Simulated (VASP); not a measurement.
# Geometry relaxation of AlN (part 2 of 3)

Continued. System: AlN (P6₃mc, 4 atoms in the cell). Method: Kohn-Sham DFT of a periodic cell, PBE, VASP PAW PBE potentials, recommended, no spin polarisation (VASP 6.6.1); cutoff 350 eV, 12×12×6 k-mesh, Gaussian smearing of 0.02 eV. The structure derives from an entry of the Crystallography Open Database.

Geometry of the input (Å; fractional positions):
```
3.0884  0.0000  0.0000
-1.5442  2.6747  0.0000
0.0000  0.0000  4.9385
Al 0.3333  0.6667  0.9988
Al 0.6667  0.3333  0.4988
N  0.3333  0.6667  0.3812
N  0.6667  0.3333  0.8812
```

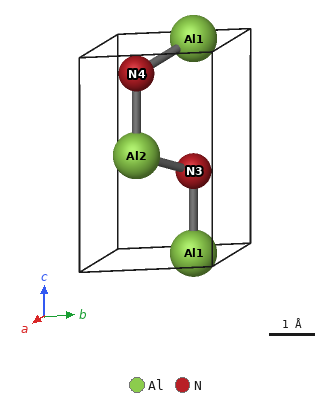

*The geometry at step 3, counting from 0 (ball-and-stick view of the cell of the calculation, seen slightly off an axis; atoms are numbered from 1 in the order of the input).*

**Parts of OUTCAR, continued**
```
  FORCE on cell =-STRESS in cart. coord.  units (eV):
  Direction    XX          YY          ZZ          XY          YZ          ZX
  --------------------------------------------------------------------------------------
  -------------------------------------------------------------------------------------
  Total        0.3381705      0.3381705      0.3079000      0.0000000      0.0000000      0.0000000
  in kB       13.3960945     13.3960944     12.1969763      0.0000000      0.0000000      0.0000000
  external PRESSURE =      12.9963884 kB  Pullay stress =       0.0000000 kB

 VOLUME and BASIS-vectors are now :
 -----------------------------------------------------------------------------
  energy-cutoff  :      350.00
  volume of cell :       40.45
      direct lattice vectors                 reciprocal lattice vectors
     3.079695845  0.000000000  0.000000000     0.324707390  0.187469899 -0.000000000
    -1.539847923  2.667094836 -0.000000000     0.000000000  0.374939798 -0.000000000
     0.000000000  0.000000000  4.924043026     0.000000000  0.000000000  0.203085147

 POSITION                                       TOTAL-FORCE (eV/Angst)
 -----------------------------------------------------------------------------------
     -0.00000      1.77806      4.91830         0.000000     -0.000000     -0.005125
      1.53985      0.88903      2.45628        -0.000000     -0.000000     -0.005125
     -0.00000      1.77806      1.87688        -0.000000      0.000000      0.005125
      1.53985      0.88903      4.33890         0.000000      0.000000      0.005125
 -----------------------------------------------------------------------------------
    total drift:                               -0.000008      0.000005     -0.001091

  FREE ENERGIE OF THE ION-ELECTRON SYSTEM (eV)
  ---------------------------------------------------
  free  energy   TOTEN  =       -29.6974399312 eV

  energy  without entropy=      -29.6974399312  energy(sigma->0) =      -29.69743993

--------------------------------------- Ionic step        3  -------------------------------------------

 number of electron      16.0000001 magnetization

------------------------ aborting loop because EDIFF is reached ----------------------------------------

  FORCE on cell =-STRESS in cart. coord.  units (eV):
  Direction    XX          YY          ZZ          XY          YZ          ZX
  --------------------------------------------------------------------------------------
  -------------------------------------------------------------------------------------
  Total        0.0071726      0.0071726     -0.0101396      0.0000000      0.0000000      0.0000000
  in kB        0.2827232      0.2827232     -0.3996719      0.0000000      0.0000000      0.0000000
  external PRESSURE =       0.0552582 kB  Pullay stress =       0.0000000 kB

 VOLUME and BASIS-vectors are now :
 -----------------------------------------------------------------------------
  energy-cutoff  :      350.00
  volume of cell :       40.65
      direct lattice vectors                 reciprocal lattice vectors
     3.084749844  0.000000000  0.000000000     0.324175395  0.187162752 -0.000000000
    -1.542374922  2.671471727 -0.000000000     0.000000000  0.374325504 -0.000000000
     0.000000000  0.000000000  4.932397335     0.000000000  0.000000000  0.202741169

 POSITION                                       TOTAL-FORCE (eV/Angst)
 -----------------------------------------------------------------------------------
     -0.00000      1.78098      4.92664        -0.000000     -0.000000     -0.002025
      1.54237      0.89049      2.46044         0.000000     -0.000000     -0.002025
     -0.00000      1.78098      1.88007         0.000000     -0.000000      0.002025
      1.54237      0.89049      4.34627        -0.000000      0.000000      0.002025
 -----------------------------------------------------------------------------------
    total drift:                               -0.000009      0.000005     -0.000931

  FREE ENERGIE OF THE ION-ELECTRON SYSTEM (eV)
  ---------------------------------------------------
  free  energy   TOTEN  =       -29.6982536819 eV

  energy  without entropy=      -29.6982536819  energy(sigma->0) =      -29.69825368

--------------------------------------- Ionic step        4  -------------------------------------------

 number of electron      16.0000001 magnetization

------------------------ aborting loop because EDIFF is reached ----------------------------------------

  FORCE on cell =-STRESS in cart. coord.  units (eV):
  Direction    XX          YY          ZZ          XY          YZ          ZX
  --------------------------------------------------------------------------------------
  -------------------------------------------------------------------------------------
  Total        0.0020845      0.0020845     -0.0150229      0.0000000      0.0000000     -0.0000000
  in kB        0.0821571      0.0821571     -0.5921118      0.0000000      0.0000000     -0.0000000
  external PRESSURE =      -0.1425992 kB  Pullay stress =       0.0000000 kB

 VOLUME and BASIS-vectors are now :
 -----------------------------------------------------------------------------
  energy-cutoff  :      350.00
  volume of cell :       40.65
      direct lattice vectors                 reciprocal lattice vectors
     3.084823491  0.000000000  0.000000000     0.324167656  0.187158284 -0.000000000
    -1.542411746  2.671535508 -0.000000000     0.000000000  0.374316567 -0.000000000
     0.000000000  0.000000000  4.932519075     0.000000000  0.000000000  0.202736165

 POSITION                                       TOTAL-FORCE (eV/Angst)
 -----------------------------------------------------------------------------------
     -0.00000      1.78102      4.92676        -0.000000      0.000000     -0.001987
      1.54241      0.89051      2.46050        -0.000000     -0.000000     -0.001987
     -0.00000      1.78102      1.88012         0.000000      0.000000      0.001987
      1.54241      0.89051      4.34638        -0.000000      0.000000      0.001987
 -----------------------------------------------------------------------------------
    total drift:                               -0.000009      0.000005     -0.000898

  FREE ENERGIE OF THE ION-ELECTRON SYSTEM (eV)
  ---------------------------------------------------
  free  energy   TOTEN  =       -29.6982535187 eV

  energy  without entropy=      -29.6982535187  energy(sigma->0) =      -29.69825352

--------------------------------------- Ionic step        5  -------------------------------------------

 number of electron      16.0000001 magnetization

------------------------ aborting loop because EDIFF is reached ----------------------------------------

  FORCE on cell =-STRESS in cart. coord.  units (eV):
  Direction    XX          YY          ZZ          XY          YZ          ZX
  --------------------------------------------------------------------------------------
  -------------------------------------------------------------------------------------
  Total       -0.0028587     -0.0028587     -0.0046852      0.0000000     -0.0000000      0.0000000
  in kB       -0.1126735     -0.1126735     -0.1846632      0.0000000     -0.0000000      0.0000000
  external PRESSURE =      -0.1366701 kB  Pullay stress =       0.0000000 kB

 VOLUME and BASIS-vectors are now :
 -----------------------------------------------------------------------------
  energy-cutoff  :      350.00
  volume of cell :       40.65
      direct lattice vectors                 reciprocal lattice vectors
     3.084999673  0.000000000 -0.000000000     0.324149143  0.187147595 -0.000000000
    -1.542499836  2.671688085  0.000000000    -0.000000000  0.374295190 -0.000000000
     0.000000000  0.000000000  4.931908356     0.000000000 -0.000000000  0.202761270

 POSITION                                       TOTAL-FORCE (eV/Angst)
 -----------------------------------------------------------------------------------
     -0.00000      1.78113      4.92606        -0.000000     -0.000000     -0.002123
      1.54250      0.89056      2.46011        -0.000000     -0.000000     -0.002123
     -0.00000      1.78113      1.87997         0.000000      0.000000      0.002123
      1.54250      0.89056      4.34592        -0.000000      0.000000      0.002123
 -----------------------------------------------------------------------------------
    total drift:                               -0.000009      0.000005     -0.001073

  FREE ENERGIE OF THE ION-ELECTRON SYSTEM (eV)
  ---------------------------------------------------
  free  energy   TOTEN  =       -29.6982552557 eV

  energy  without entropy=      -29.6982552557  energy(sigma->0) =      -29.69825526

--------------------------------------- Ionic step        6  -------------------------------------------

 number of electron      16.0000001 magnetization

------------------------ aborting loop because EDIFF is reached ----------------------------------------

  FORCE on cell =-STRESS in cart. coord.  units (eV):
  Direction    XX          YY          ZZ          XY          YZ          ZX
  --------------------------------------------------------------------------------------
  -------------------------------------------------------------------------------------
  Total       -0.0056738     -0.0056738      0.0010461      0.0000000      0.0000000      0.0000000
  in kB       -0.2236300     -0.2236300      0.0412321      0.0000000      0.0000000      0.0000000
  external PRESSURE =      -0.1353427 kB  Pullay stress =       0.0000000 kB

 VOLUME and BASIS-vectors are now :
 -----------------------------------------------------------------------------
  energy-cutoff  :      350.00
  volume of cell :       40.65
      direct lattice vectors                 reciprocal lattice vectors
     3.085094983  0.000000000 -0.000000000     0.324139129  0.187141813 -0.000000000
    -1.542547491  2.671770626  0.000000000    -0.000000000  0.374283627 -0.000000000
     0.000000000  0.000000000  4.931577972     0.000000000 -0.000000000  0.202774853

 POSITION                                       TOTAL-FORCE (eV/Angst)
 -----------------------------------------------------------------------------------
     -0.00000      1.78118      4.92569        -0.000000     -0.000000     -0.002180
      1.54255      0.89059      2.45990         0.000000     -0.000000     -0.002180
     -0.00000      1.78118      1.87989        -0.000000      0.000000      0.002180
      1.54255      0.89059      4.34568         0.000000     -0.000000      0.002180
 -----------------------------------------------------------------------------------
    total drift:                               -0.000009      0.000005     -0.001305

  FREE ENERGIE OF THE ION-ELECTRON SYSTEM (eV)
  ---------------------------------------------------
  free  energy   TOTEN  =       -29.6982554495 eV

  energy  without entropy=      -29.6982554495  energy(sigma->0) =      -29.69825545

--------------------------------------- Ionic step        7  -------------------------------------------

 number of electron      16.0000001 magnetization

 Free energy of the ion-electron system (eV)
  ---------------------------------------------------
  ext. energy  EPLUGINS =         0.00000000
  ---------------------------------------------------
  free energy    TOTEN  =       -29.69825565 eV

  energy without entropy =      -29.69825565  energy(sigma->0) =      -29.69825565

 E-fermi :   6.5745     XC(G=0): -11.0313

 val. band max:        6.4459859697   @ k =   0.0000   0.0000   0.0000
 cond. band min:      10.8529968205   @ k =   0.0000   0.0000   0.0000
 fundamental gap:      4.4070108508
 Fermi energy:         6.5745462022

 k-point     1 :       0.0000    0.0000    0.0000
  band No.  band energies     occupation
      1      -8.9616      2.00000
      2      -6.7315      2.00000
      3       0.3161      2.00000
      4       5.5378      2.00000
      5       5.5378      2.00000
      6       6.1995      2.00000
      7       6.1995      2.00000
      8       6.4460      2.00000
      9      10.8530      0.00000
     10      13.3030      0.00000
     11      17.3556      0.00000
     12      17.7613      0.00000

 k-point     2 :       0.0833   -0.0000    0.0000
  band No.  band energies     occupation
      1      -8.8706      2.00000
      2      -6.6798      2.00000
      3       0.4244      2.00000
      4       5.1209      2.00000
      5       5.4180      2.00000
      6       5.7874      2.00000
      7       6.1860      2.00000
      8       6.4026      2.00000
      9      11.2700      0.00000
     10      13.6758      0.00000
     11      16.9538      0.00000
     12      17.1375      0.00000

 k-point     3 :       0.1667   -0.0000    0.0000
  band No.  band energies     occupation
      1      -8.6050      2.00000
      2      -6.5386      2.00000
      3       0.7426      2.00000
      4       4.0979      2.00000
      5       4.9111      2.00000
      6       5.1385      2.00000
      7       6.1305      2.00000
      8       6.2657      2.00000
      9      12.1285      0.00000
     10      14.3618      0.00000
     11      15.7957      0.00000
     12      16.4070      0.00000

 k-point     4 :       0.2500   -0.0000    0.0000
  band No.  band energies     occupation
      1      -8.1911      2.00000
      2      -6.3523      2.00000
      3       1.2462      2.00000
      4       2.9020      2.00000
      5       3.9328      2.00000
      6       4.8129      2.00000
      7       5.9894      2.00000
      8       6.0084      2.00000
      9      12.8128      0.00000
     10      14.1758      0.00000
     11      14.6999      0.00000
     12      16.7200      0.00000

 k-point     5 :       0.3333    0.0000    0.0000
  band No.  band energies     occupation
      1      -7.6822      2.00000
      2      -6.1979      2.00000
      3       1.8411      2.00000
      4       1.9013      2.00000
      5       3.0550      2.00000
      6       4.5344      2.00000
      7       5.5448      2.00000
      8       5.8717      2.00000
      9      12.7911      0.00000
     10      13.2275      0.00000
     11      14.6191      0.00000
     12      17.0003      0.00000

 [... the levels of 18 k-points are left out ...]

 k-point    24 :       0.3333    0.0000    0.1667
  band No.  band energies     occupation
      1      -7.5971      2.00000
      2      -6.3147      2.00000
      3       1.4199      2.00000
      4       2.4202      2.00000
      5       3.0318      2.00000
      6       4.6088      2.00000
      7       5.6275      2.00000
      8       5.7641      2.00000
      9      12.4047      0.00000
     10      13.2020      0.00000
     11      15.1580      0.00000
     12      16.8434      0.00000

 [... further k-points ...]

------------------------ aborting loop because EDIFF is reached ----------------------------------------

  FORCE on cell =-STRESS in cart. coord.  units (eV):
  Direction    XX          YY          ZZ          XY          YZ          ZX
  --------------------------------------------------------------------------------------
  -------------------------------------------------------------------------------------
  Total        0.0068549      0.0068549      0.0021447      0.0000000      0.0000000     -0.0000000
  in kB        0.2702180      0.2702180      0.0845443      0.0000000      0.0000000     -0.0000000
  external PRESSURE =       0.2083267 kB  Pullay stress =       0.0000000 kB

 VOLUME and BASIS-vectors are now :
 -----------------------------------------------------------------------------
  energy-cutoff  :      350.00
  volume of cell :       40.64
      direct lattice vectors                 reciprocal lattice vectors
     3.084961720 -0.000000000 -0.000000000     0.324153131  0.187149897 -0.000000000
    -1.542480860  2.671655217  0.000000000     0.000000000  0.374299795 -0.000000000
     0.000000000  0.000000000  4.931385066     0.000000000 -0.000000000  0.202782786

 POSITION                                       TOTAL-FORCE (eV/Angst)
 -----------------------------------------------------------------------------------
     -0.00000      1.78110      4.92536         0.000000      0.000000      0.001481
      1.54248      0.89055      2.45966        -0.000000      0.000000      0.001481
     -0.00000      1.78110      1.87995         0.000000     -0.000000     -0.001481
      1.54248      0.89055      4.34565        -0.000000     -0.000000     -0.001481
 -----------------------------------------------------------------------------------
    total drift:                               -0.000008      0.000005     -0.001162

  FREE ENERGIE OF THE ION-ELECTRON SYSTEM (eV)
  ---------------------------------------------------
  free  energy   TOTEN  =       -29.6982556518 eV

  energy  without entropy=      -29.6982556518  energy(sigma->0) =      -29.69825565

 reached required accuracy - stopping structural energy minimisation
```

**CONTCAR**
```
AlN
   1.00000000000000
     3.0849617196161758   -0.0000000000000000   -0.0000000000000000
    -1.5424808598080879    2.6716552169280927    0.0000000000000000
     0.0000000000000000    0.0000000000000000    4.9313850655328899
  Al              N
     2     2
Direct
     0.3333333300000021    0.6666666699999979    0.9987776269607090
     0.6666666699999979    0.3333333300000021    0.4987776269607090
     0.3333333300000021    0.6666666699999979    0.3812223730392936
     0.6666666699999979    0.3333333300000021    0.8812223730392935

  0.00000000E+00  0.00000000E+00  0.00000000E+00
  0.00000000E+00  0.00000000E+00  0.00000000E+00
  0.00000000E+00  0.00000000E+00  0.00000000E+00
  0.00000000E+00  0.00000000E+00  0.00000000E+00
```

**Trajectory as extended XYZ (Å, eV, eV/Å), 7 frames, from step=0 to step=6**
```
4
Lattice="3.0884 0.0000 0.0000 -1.5442 2.6747 0.0000 0.0000 0.0000 4.9385" Properties=species:S:1:pos:R:3:forces:R:3 step=0 energy=-29.69782
Al    0.0000    1.7831    4.9327    0.0000   0.0000   0.0002
Al    1.5442    0.8916    2.4635    0.0000   0.0000   0.0002
N     0.0000    1.7831    1.8824    0.0000   0.0000  -0.0002
N     1.5442    0.8916    4.3516    0.0000   0.0000  -0.0002
4
Lattice="3.0797 0.0000 0.0000 -1.5398 2.6671 -0.0000 0.0000 0.0000 4.9240" Properties=species:S:1:pos:R:3:forces:R:3 step=1 energy=-29.69744
Al    0.0000    1.7781    4.9183    0.0000   0.0000  -0.0051
Al    1.5398    0.8890    2.4563    0.0000   0.0000  -0.0051
N     0.0000    1.7781    1.8769    0.0000   0.0000   0.0051
N     1.5398    0.8890    4.3389    0.0000   0.0000   0.0051
4
Lattice="3.0847 0.0000 0.0000 -1.5424 2.6715 -0.0000 0.0000 0.0000 4.9324" Properties=species:S:1:pos:R:3:forces:R:3 step=2 energy=-29.69825
Al    0.0000    1.7810    4.9266    0.0000   0.0000  -0.0020
Al    1.5424    0.8905    2.4604    0.0000   0.0000  -0.0020
N     0.0000    1.7810    1.8801    0.0000   0.0000   0.0020
N     1.5424    0.8905    4.3463    0.0000   0.0000   0.0020
4
Lattice="3.0848 0.0000 0.0000 -1.5424 2.6715 -0.0000 0.0000 0.0000 4.9325" Properties=species:S:1:pos:R:3:forces:R:3 step=3 energy=-29.69825
Al    0.0000    1.7810    4.9268    0.0000   0.0000  -0.0020
Al    1.5424    0.8905    2.4605    0.0000   0.0000  -0.0020
N     0.0000    1.7810    1.8801    0.0000   0.0000   0.0020
N     1.5424    0.8905    4.3464    0.0000   0.0000   0.0020
4
Lattice="3.0850 0.0000 -0.0000 -1.5425 2.6717 0.0000 0.0000 0.0000 4.9319" Properties=species:S:1:pos:R:3:forces:R:3 step=4 energy=-29.69826
Al    0.0000    1.7811    4.9261    0.0000   0.0000  -0.0021
Al    1.5425    0.8906    2.4601    0.0000   0.0000  -0.0021
N     0.0000    1.7811    1.8800    0.0000   0.0000   0.0021
N     1.5425    0.8906    4.3459    0.0000   0.0000   0.0021
4
Lattice="3.0851 0.0000 -0.0000 -1.5425 2.6718 0.0000 0.0000 0.0000 4.9316" Properties=species:S:1:pos:R:3:forces:R:3 step=5 energy=-29.69826
Al    0.0000    1.7812    4.9257    0.0000   0.0000  -0.0022
Al    1.5425    0.8906    2.4599    0.0000   0.0000  -0.0022
N     0.0000    1.7812    1.8799    0.0000   0.0000   0.0022
N     1.5425    0.8906    4.3457    0.0000   0.0000   0.0022
4
Lattice="3.0850 -0.0000 -0.0000 -1.5425 2.6717 0.0000 0.0000 0.0000 4.9314" Properties=species:S:1:pos:R:3:forces:R:3 step=6 energy=-29.69826
Al    0.0000    1.7811    4.9254    0.0000   0.0000   0.0015
Al    1.5425    0.8906    2.4597    0.0000   0.0000   0.0015
N     0.0000    1.7811    1.8800    0.0000   0.0000  -0.0015
N     1.5425    0.8906    4.3456    0.0000   0.0000  -0.0015
```

(Continued in part 3 of 3.)

The PBE cell relaxation behind this (4 atoms in its input) took 39 s (wall time) on one MPI rank of Intel Xeon Platinum 8488C (Sapphire Rapids). Launch command: `mpirun -np 1 vasp_std > vasp.out`. The host was shared with other jobs, which can slow a run.

A closer look at the VASP input:

A setting needs another look in the VASP run above. ENCUT = 350 eV lies below the default cutoff (ENMAX) of the N potential. An incomplete basis shows most in the stress, where it acts as a false pressure (Pulay stress), and so also in a relaxed cell. The usual choice for stresses is about 1.3 times the largest ENMAX.

So the calculation was run again with this line in the INCAR, and nothing else changed:

```
ENCUT = 520
```

|  | first run | second run |
| --- | --- | --- |
| relaxed volume per atom (Å³) | 10.16 | 10.63 |
| relaxed length of the first cell vector (Å) | 3.085 | 3.129 |
| relaxed length of the third cell vector (Å) | 4.931 | 5.016 |
| gap on the k mesh (eV) | 4.41 | 4.05 |

With the change the relaxed volume per atom grows by 0.47 Å³ (4.6 %) and the gap falls by 0.36 eV. As far as this setting goes, the second run's values are the better ones. The other settings and the input cell are as before, and weren't tested.

Both runs used VASP 6.6.1, the later one in a build with local bug fixes that don't change this comparison. The second took 89 s on one core of an Intel Xeon 6975P-C, on a shared host.
